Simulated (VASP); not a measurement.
## Geometry relaxation of NaTaO$_{2}$ (part 1 of 4)

The run: geometry relaxation of NaTaO$_{2}$ (P1, 8 atoms in the cell). Method and program: Kohn-Sham DFT of a periodic cell, PBE, VASP PAW PBE potentials, recommended, no spin polarisation (VASP 6.6.1).

The structure was built on a prototype by a generator; it need not be a known phase.

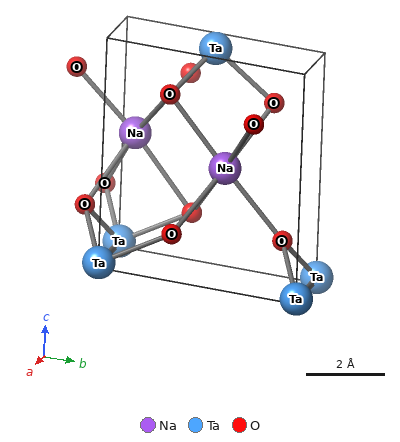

The starting structure (ball-and-stick view of the cell of the calculation, set on other vectors, seen slightly off an axis; bonded neighbours outside the cell are drawn too).

INCAR
```
ALGO = Fast
EDIFF = 1E-5
EDIFFG = -0.03
ENCUT = 520
GGA = PE
IBRION = 2
ISIF = 3
ISMEAR = 0
ISYM = 0
KPAR = 4
LASPH = T
LCHARG = F
LREAL = Auto
LWAVE = F
NELM = 80
NSW = 110
PREC = Normal
SIGMA = 0.05
```

KPOINTS
```
k-points
0
Gamma
  4 7 7
```

POSCAR
```
NaTaO2
1.0
    3.1024332500      1.6101001900     11.4971245200
   -1.4532969900      0.7771277400      5.7281964000
    0.0247783400     -1.8156075600      5.7719340800
Na Ta O
2 2 4
Direct
    0.0874178300      0.1853023100      0.1719541100
    0.5950011400      0.1465377300      0.1681034200
    0.4989415500      0.9881345300      0.0007174000
    0.0018941400      0.0265335200      0.9925340600
    0.3162881200      0.6002882400      0.5598688000
    0.7939822200      0.5975883400      0.6006894800
    0.3779836600      0.6847325100      0.7806221000
    0.8817532500      0.7391788500      0.7168042800
```

Launch command:
```bash
cat potpaw_PBE.64/Na_pv/POTCAR potpaw_PBE.64/Ta_pv/POTCAR potpaw_PBE.64/O/POTCAR > POTCAR
mpirun -np 4 vasp_std > vasp.out
```

OSZICAR
```
N       E                     dE             d eps       ncg     rms          rms(c)
DAV:   1     0.746726284928E+03    0.74673E+03   -0.32290E+04  7128   0.200E+03
DAV:   2     0.137396568857E+02   -0.73299E+03   -0.71338E+03  7784   0.563E+02
DAV:   3    -0.671027356749E+02   -0.80842E+02   -0.78932E+02  7928   0.179E+02
DAV:   4    -0.710399649582E+02   -0.39372E+01   -0.39012E+01  9260   0.393E+01
DAV:   5    -0.711266701378E+02   -0.86705E-01   -0.86431E-01  8984   0.573E+00    0.371E+01
RMM:   6    -0.619809673219E+02    0.91457E+01   -0.39727E+01  8230   0.275E+01    0.171E+01
RMM:   7    -0.625563010052E+02   -0.57533E+00   -0.85869E+00  9463   0.110E+01    0.878E+00
RMM:   8    -0.625790685158E+02   -0.22768E-01   -0.22090E+00  8397   0.730E+00    0.258E+00
RMM:   9    -0.623958495130E+02    0.18322E+00   -0.50241E-01  8649   0.380E+00    0.606E-01
RMM:  10    -0.624283379322E+02   -0.32488E-01   -0.43967E-01  8152   0.251E+00    0.915E-01
RMM:  11    -0.624064693531E+02    0.21869E-01   -0.61711E-02  8158   0.142E+00    0.225E-01
RMM:  12    -0.624079460035E+02   -0.14767E-02   -0.16750E-02  9474   0.619E-01    0.129E-01
RMM:  13    -0.624079361759E+02    0.98276E-05   -0.48398E-03  9054   0.288E-01    0.319E-02
RMM:  14    -0.624080424413E+02   -0.10627E-03   -0.10687E-03  8838   0.138E-01    0.496E-02
RMM:  15    -0.624080133779E+02    0.29063E-04   -0.14840E-04  6995   0.608E-02    0.265E-02
RMM:  16    -0.624080102535E+02    0.31244E-05   -0.75039E-05  6897   0.348E-02
   1 F= -.62408010E+02 E0= -.62408010E+02  d E =-.624080E+02
       N       E                     dE             d eps       ncg     rms          rms(c)
DAV:   1    -0.596317260180E+02    0.27763E+01   -0.86246E+02  7336   0.222E+02    0.161E+01
RMM:   2    -0.622197136163E+02   -0.25880E+01   -0.55354E+01  8081   0.491E+01    0.881E+00
RMM:   3    -0.624165256618E+02   -0.19681E+00   -0.10132E+01  9256   0.223E+01    0.255E+00
RMM:   4    -0.625842964390E+02   -0.16777E+00   -0.23977E+00 10374   0.970E+00    0.122E+00
RMM:   5    -0.625819695878E+02    0.23269E-02   -0.31447E-01  8895   0.313E+00    0.690E-01
RMM:   6    -0.625843003206E+02   -0.23307E-02   -0.76178E-02  9344   0.154E+00    0.241E-01
RMM:   7    -0.625856936008E+02   -0.13933E-02   -0.19101E-02 10354   0.748E-01    0.173E-01
RMM:   8    -0.625861388952E+02   -0.44529E-03   -0.58510E-03  9320   0.339E-01    0.812E-02
RMM:   9    -0.625862543548E+02   -0.11546E-03   -0.14673E-03  9066   0.173E-01    0.217E-02
RMM:  10    -0.625863071170E+02   -0.52762E-04   -0.61347E-04  8776   0.882E-02    0.156E-02
RMM:  11    -0.625863222416E+02   -0.15125E-04   -0.16366E-04  5489   0.450E-02    0.584E-03
RMM:  12    -0.625863290764E+02   -0.68348E-05   -0.72617E-05  4774   0.251E-02
   2 F= -.62586329E+02 E0= -.62586329E+02  d E =-.178319E+00
       N       E                     dE             d eps       ncg     rms          rms(c)
DAV:   1    -0.628416998020E+02   -0.25538E+00   -0.22216E+02  7128   0.103E+02    0.863E+00
RMM:   2    -0.632624605841E+02   -0.42076E+00   -0.11792E+01  8021   0.232E+01    0.398E+00
RMM:   3    -0.632922076810E+02   -0.29747E-01   -0.25294E+00  8647   0.108E+01    0.102E+00
RMM:   4    -0.633257067410E+02   -0.33499E-01   -0.55456E-01  9940   0.504E+00    0.636E-01
RMM:   5    -0.633276568243E+02   -0.19501E-02   -0.83116E-02  9036   0.162E+00    0.247E-01
RMM:   6    -0.633288449715E+02   -0.11881E-02   -0.18131E-02  9910   0.801E-01    0.153E-01
RMM:   7    -0.633291107641E+02   -0.26579E-03   -0.40758E-03  9915   0.362E-01    0.901E-02
RMM:   8    -0.633292087743E+02   -0.98010E-04   -0.11384E-03  9263   0.181E-01    0.156E-02
RMM:   9    -0.633292280264E+02   -0.19252E-04   -0.30733E-04  8197   0.939E-02    0.119E-02
RMM:  10    -0.633292378336E+02   -0.98073E-05   -0.10178E-04  5367   0.469E-02    0.600E-03
RMM:  11    -0.633292404105E+02   -0.25769E-05   -0.25354E-05  4622   0.250E-02
   3 F= -.63329240E+02 E0= -.63329240E+02  d E =-.921230E+00
       N       E                     dE             d eps       ncg     rms          rms(c)
DAV:   1    -0.633304709745E+02   -0.12331E-02   -0.22624E-01  9132   0.335E+00    0.295E-01
RMM:   2    -0.633308365014E+02   -0.36553E-03   -0.11830E-02  8018   0.733E-01    0.141E-01
RMM:   3    -0.633308706577E+02   -0.34156E-04   -0.25446E-03  8281   0.348E-01    0.296E-02
RMM:   4    -0.633309122002E+02   -0.41543E-04   -0.61048E-04  9774   0.168E-01    0.179E-02
RMM:   5    -0.633309150646E+02   -0.28644E-05   -0.80475E-05  7266   0.486E-02
   4 F= -.63330915E+02 E0= -.63330915E+02  d E =-.922905E+00
       N       E                     dE             d eps       ncg     rms          rms(c)
DAV:   1    -0.643628552664E+02   -0.10319E+01   -0.64692E+01  7128   0.631E+01    0.891E+00
RMM:   2    -0.636092050782E+02    0.75365E+00   -0.27875E+00  8187   0.124E+01    0.395E+00
RMM:   3    -0.634860240018E+02    0.12318E+00   -0.14353E+00  8045   0.811E+00    0.100E+00
RMM:   4    -0.634772206910E+02    0.88033E-02   -0.19223E-01  8650   0.385E+00    0.479E-01
RMM:   5    -0.634798244069E+02   -0.26037E-02   -0.68530E-02  9542   0.180E+00    0.324E-01
RMM:   6    -0.634797809600E+02    0.43447E-04   -0.14415E-02  9159   0.802E-01    0.129E-01
RMM:   7    -0.634800261511E+02   -0.24519E-03   -0.27408E-03  9355   0.349E-01    0.833E-02
RMM:   8    -0.634800961621E+02   -0.70011E-04   -0.95533E-04  9238   0.229E-01    0.454E-02
RMM:   9    -0.634800756362E+02    0.20526E-04   -0.32204E-04  8464   0.125E-01    0.134E-02
RMM:  10    -0.634800809113E+02   -0.52751E-05   -0.10104E-04  8112   0.698E-02    0.803E-03
RMM:  11    -0.634800815188E+02   -0.60751E-06   -0.11142E-05  4224   0.229E-02
   5 F= -.63480082E+02 E0= -.63480082E+02  d E =-.149166E+00
       N       E                     dE             d eps       ncg     rms          rms(c)
DAV:   1    -0.635198003997E+02   -0.39719E-01   -0.22608E+00  8004   0.122E+01    0.165E+00
RMM:   2    -0.634937690756E+02    0.26031E-01   -0.89714E-02  8107   0.229E+00    0.755E-01
RMM:   3    -0.634893143160E+02    0.44548E-02   -0.49967E-02  7743   0.152E+00    0.178E-01
RMM:   4    -0.634889778165E+02    0.33650E-03   -0.61061E-03  8754   0.684E-01    0.851E-02
RMM:   5    -0.634890432873E+02   -0.65471E-04   -0.20960E-03  9776   0.309E-01    0.562E-02
RMM:   6    -0.634890322450E+02    0.11042E-04   -0.46605E-04  8798   0.142E-01    0.250E-02
RMM:   7    -0.634890368954E+02   -0.46504E-05   -0.87166E-05  7955   0.653E-02
   6 F= -.63489037E+02 E0= -.63489037E+02  d E =-.158122E+00
       N       E                     dE             d eps       ncg     rms          rms(c)
DAV:   1    -0.634922820782E+02   -0.32498E-02   -0.13925E+01  7136   0.241E+01    0.829E-01
RMM:   2    -0.635241676370E+02   -0.31886E-01   -0.38632E-01  8001   0.461E+00    0.416E-01
RMM:   3    -0.635286061094E+02   -0.44385E-02   -0.71071E-02  9623   0.213E+00    0.181E-01
RMM:   4    -0.635296588487E+02   -0.10527E-02   -0.17522E-02 10274   0.915E-01    0.984E-02
RMM:   5    -0.635297696986E+02   -0.11085E-03   -0.19090E-03  9768   0.254E-01    0.624E-02
RMM:   6    -0.635297857564E+02   -0.16058E-04   -0.28421E-04  8770   0.103E-01    0.211E-02
RMM:   7    -0.635297907885E+02   -0.50321E-05   -0.65718E-05  5514   0.492E-02
   7 F= -.63529791E+02 E0= -.63529791E+02  d E =-.407539E-01
       N       E                     dE             d eps       ncg     rms          rms(c)
DAV:   1    -0.635277490712E+02    0.20367E-02   -0.21882E+00  7816   0.953E+00    0.320E-01
RMM:   2    -0.635326318056E+02   -0.48827E-02   -0.59582E-02  7998   0.183E+00    0.157E-01
RMM:   3    -0.635333196807E+02   -0.68788E-03   -0.11102E-02  9625   0.836E-01    0.674E-02
RMM:   4    -0.635334865629E+02   -0.16688E-03   -0.26602E-03 10199   0.355E-01    0.395E-02
RMM:   5    -0.635335021030E+02   -0.15540E-04   -0.28912E-04  9199   0.998E-02    0.243E-02
RMM:   6    -0.635335041818E+02   -0.20788E-05   -0.43470E-05  5188   0.411E-02
   8 F= -.63533504E+02 E0= -.63533504E+02  d E =-.444673E-01
       N       E                     dE             d eps       ncg     rms          rms(c)
DAV:   1    -0.635346149459E+02   -0.11128E-02   -0.86110E+00  7140   0.192E+01    0.827E-01
RMM:   2    -0.635481682846E+02   -0.13553E-01   -0.23219E-01  8008   0.360E+00    0.413E-01
RMM:   3    -0.635498053978E+02   -0.16371E-02   -0.49492E-02  9609   0.183E+00    0.146E-01
RMM:   4    -0.635505559259E+02   -0.75053E-03   -0.12592E-02  9774   0.789E-01    0.969E-02
RMM:   5    -0.635505779078E+02   -0.21982E-04   -0.14644E-03  9038   0.220E-01    0.546E-02
RMM:   6    -0.635505818256E+02   -0.39179E-05   -0.30256E-04  9301   0.102E-01    0.286E-02
RMM:   7    -0.635505810006E+02    0.82507E-06   -0.62502E-05  6809   0.507E-02
   9 F= -.63550581E+02 E0= -.63550581E+02  d E =-.170768E-01
       N       E                     dE             d eps       ncg     rms          rms(c)
DAV:   1    -0.635506576519E+02   -0.75826E-04   -0.14477E-01  9400   0.246E+00    0.111E-01
RMM:   2    -0.635508505021E+02   -0.19285E-03   -0.38097E-03  7835   0.460E-01    0.530E-02
RMM:   3    -0.635508713159E+02   -0.20814E-04   -0.75231E-04  9081   0.227E-01    0.202E-02
RMM:   4    -0.635508813917E+02   -0.10076E-04   -0.19478E-04  8803   0.103E-01    0.123E-02
RMM:   5    -0.635508817148E+02   -0.32309E-06   -0.26854E-05  4914   0.348E-02
  10 F= -.63550882E+02 E0= -.63550882E+02  d E =-.173775E-01
       N       E                     dE             d eps       ncg     rms          rms(c)
DAV:   1    -0.635471515812E+02    0.37298E-02   -0.22945E+00  7228   0.999E+00    0.612E-01
RMM:   2    -0.635526846300E+02   -0.55330E-02   -0.10106E-01  8119   0.233E+00    0.311E-01
RMM:   3    -0.635537180888E+02   -0.10335E-02   -0.24323E-02  8963   0.120E+00    0.729E-02
RMM:   4    -0.635541515425E+02   -0.43345E-03   -0.60332E-03  9745   0.569E-01    0.549E-02
RMM:   5    -0.635541835149E+02   -0.31972E-04   -0.77064E-04  9517   0.151E-01    0.347E-02
RMM:   6    -0.635541870770E+02   -0.35621E-05   -0.13045E-04  8240   0.658E-02    0.214E-02
RMM:   7    -0.635541874869E+02   -0.40990E-06   -0.35345E-05  4913   0.347E-02
  11 F= -.63554187E+02 E0= -.63554187E+02  d E =-.330577E-02
       N       E                     dE             d eps       ncg     rms          rms(c)
DAV:   1    -0.635541427569E+02    0.44320E-04   -0.11728E-01  7924   0.228E+00    0.140E-01
RMM:   2    -0.635544303060E+02   -0.28755E-03   -0.51992E-03  8098   0.523E-01    0.704E-02
RMM:   3    -0.635544783193E+02   -0.48013E-04   -0.11849E-03  8907   0.271E-01    0.163E-02
RMM:   4    -0.635545004400E+02   -0.22121E-04   -0.31151E-04  9615   0.128E-01    0.121E-02
RMM:   5    -0.635545007429E+02   -0.30290E-06   -0.34571E-05  5259   0.332E-02
  12 F= -.63554501E+02 E0= -.63554501E+02  d E =-.361903E-02
       N       E                     dE             d eps       ncg     rms          rms(c)
DAV:   1    -0.635551345493E+02   -0.63411E-03   -0.82098E-01  7592   0.509E+00    0.163E-01
RMM:   2    -0.635561973108E+02   -0.10628E-02   -0.13805E-02  7793   0.888E-01    0.827E-02
RMM:   3    -0.635563789471E+02   -0.18164E-03   -0.27973E-03  9271   0.406E-01    0.345E-02
RMM:   4    -0.635564415839E+02   -0.62637E-04   -0.78997E-04 10622   0.188E-01    0.182E-02
RMM:   5    -0.635564445139E+02   -0.29300E-05   -0.48978E-05  5363   0.385E-02
  13 F= -.63556445E+02 E0= -.63556445E+02  d E =-.194377E-02
       N       E                     dE             d eps       ncg     rms          rms(c)
DAV:   1    -0.635564549128E+02   -0.13329E-04   -0.15254E-01  8160   0.219E+00    0.699E-02
RMM:   2    -0.635566479401E+02   -0.19303E-03   -0.25303E-03  7809   0.380E-01    0.356E-02
RMM:   3    -0.635566811282E+02   -0.33188E-04   -0.51905E-04  9197   0.175E-01    0.148E-02
RMM:   4    -0.635566927505E+02   -0.11622E-04   -0.14495E-04  8205   0.818E-02    0.783E-03
RMM:   5    -0.635566933621E+02   -0.61159E-06   -0.10704E-05  4263   0.245E-02
  14 F= -.63556693E+02 E0= -.63556693E+02  d E =-.219262E-02
       N       E                     dE             d eps       ncg     rms          rms(c)
DAV:   1    -0.635562962787E+02    0.39647E-03   -0.37841E-01  7320   0.381E+00    0.173E-01
RMM:   2    -0.635571818140E+02   -0.88554E-03   -0.13200E-02  8009   0.857E-01    0.907E-02
RMM:   3    -0.635573321420E+02   -0.15033E-03   -0.28702E-03  9176   0.412E-01    0.287E-02
RMM:   4    -0.635573873031E+02   -0.55161E-04   -0.78668E-04 10121   0.194E-01    0.205E-02
RMM:   5    -0.635573899744E+02   -0.26713E-05   -0.88351E-05  6599   0.513E-02
  15 F= -.63557390E+02 E0= -.63557390E+02  d E =-.696612E-03
       N       E                     dE             d eps       ncg     rms          rms(c)
DAV:   1    -0.635573868658E+02    0.43731E-06   -0.11579E-03  9272   0.215E-01    0.127E-02
RMM:   2    -0.635573894693E+02   -0.26036E-05   -0.43533E-05  5881   0.489E-02
  16 F= -.63557389E+02 E0= -.63557389E+02  d E =-.696107E-03
       N       E                     dE             d eps       ncg     rms          rms(c)
DAV:   1    -0.635573226540E+02    0.64212E-04   -0.21187E-01  7328   0.290E+00    0.182E-01
RMM:   2    -0.635575952701E+02   -0.27262E-03   -0.72427E-03  8072   0.628E-01    0.921E-02
RMM:   3    -0.635576319528E+02   -0.36683E-04   -0.18098E-03  9104   0.337E-01    0.252E-02
RMM:   4    -0.635576599553E+02   -0.28002E-04   -0.49308E-04  9580   0.159E-01    0.167E-02
RMM:   5    -0.635576607851E+02   -0.82986E-06   -0.63133E-05  6361   0.427E-02
  17 F= -.63557661E+02 E0= -.63557661E+02  d E =-.271316E-03
       N       E                     dE             d eps       ncg     rms          rms(c)
DAV:   1    -0.635576619576E+02   -0.20023E-05   -0.33447E-03  8928   0.365E-01    0.256E-02
RMM:   2    -0.635576633616E+02   -0.14041E-05   -0.11792E-04  7914   0.800E-02    0.124E-02
RMM:   3    -0.635576641500E+02   -0.78841E-06   -0.31103E-05  4865   0.431E-02
  18 F= -.63557664E+02 E0= -.63557664E+02  d E =-.274681E-03
       N       E                     dE             d eps       ncg     rms          rms(c)
DAV:   1    -0.635576622964E+02    0.10652E-05   -0.84186E-04  8756   0.182E-01    0.106E-02
RMM:   2    -0.635576634776E+02   -0.11812E-05   -0.28620E-05  4933   0.390E-02
  19 F= -.63557663E+02 E0= -.63557663E+02  d E =-.274008E-03
       N       E                     dE             d eps       ncg     rms          rms(c)
DAV:   1    -0.635576642550E+02   -0.19586E-05   -0.22055E-04  8292   0.943E-02    0.551E-03
RMM:   2    -0.635576644205E+02   -0.16553E-06   -0.71062E-06  3991   0.183E-02
  20 F= -.63557664E+02 E0= -.63557664E+02  d E =-.274951E-03
       N       E                     dE             d eps       ncg     rms          rms(c)
DAV:   1    -0.635577649502E+02   -0.10070E-03   -0.97326E-02  7428   0.196E+00    0.156E-01
RMM:   2    -0.635577590314E+02    0.59188E-05   -0.24627E-03  8110   0.367E-01    0.759E-02
RMM:   3    -0.635577459583E+02    0.13073E-04   -0.84768E-04  8523   0.233E-01    0.147E-02
RMM:   4    -0.635577585328E+02   -0.12575E-04   -0.20830E-04  8784   0.109E-01    0.101E-02
RMM:   5    -0.635577607269E+02   -0.21941E-05   -0.30516E-05  5163   0.359E-02
  21 F= -.63557761E+02 E0= -.63557761E+02  d E =-.963064E-04
       N       E                     dE             d eps       ncg     rms          rms(c)
DAV:   1    -0.635577643435E+02   -0.58106E-05   -0.18555E-03  7996   0.274E-01    0.230E-02
RMM:   2    -0.635577638849E+02    0.45855E-06   -0.52884E-05  6307   0.513E-02
  22 F= -.63557764E+02 E0= -.63557764E+02  d E =-.994644E-04
```

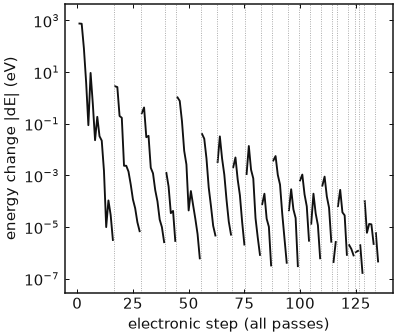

Convergence of the self-consistent field: energy change |dE| against the electronic step. Each stretch between dotted lines is the SCF of one geometry step of a relaxation. The 22 ionic steps take 2 to 16 electronic steps each. The density is held fixed in the first few steps, and dE rises again when its update begins.

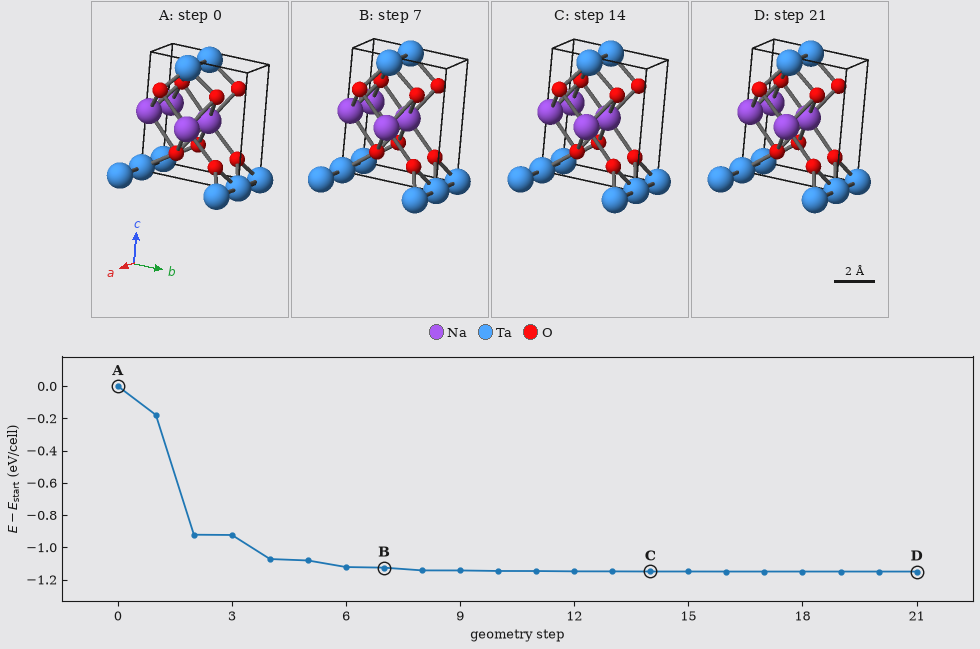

Frames of the relaxation (ball-and-stick view of the reduced cell, repeated 2 × 1 × 1, seen slightly off an axis) above the curves, on which the letters mark them (steps are counted from 0).

Run time: the PBE cell relaxation behind this (8 atoms in its input) took 46 min (wall time) on 4 MPI ranks of Intel Xeon Platinum 8259CL (Skylake/Cascade Lake). The host was shared with other jobs, which can slow a run.

A second look at the settings:

The output of the VASP run above holds a warning:

```
You have a (more or less) 'small supercell' and for smaller cells
it is recommended to use the reciprocal-space projection scheme!
The real-space optimization is not efficient for small cells and it
is also less accurate ...
Therefore, set LREAL=.FALSE. in the INCAR file.
```

LREAL = Auto evaluates the projectors on a real-space grid. That approximation is meant to save time in large cells, and LREAL = .FALSE. avoids its error.

The run was repeated with this line in the INCAR, and nothing else changed:

```
LREAL = .FALSE.
```

The warning no longer appears.

|  | first run | second run |
| --- | --- | --- |
| energy per atom, σ → 0 (eV) | -7.9447 | -7.9446 |

Here the values hardly move, which could only be known by checking.

Both runs used VASP 6.6.1, the later one in a build with local bug fixes. The second took 51 min on one core of an Intel Xeon 6975P-C, on a shared host.
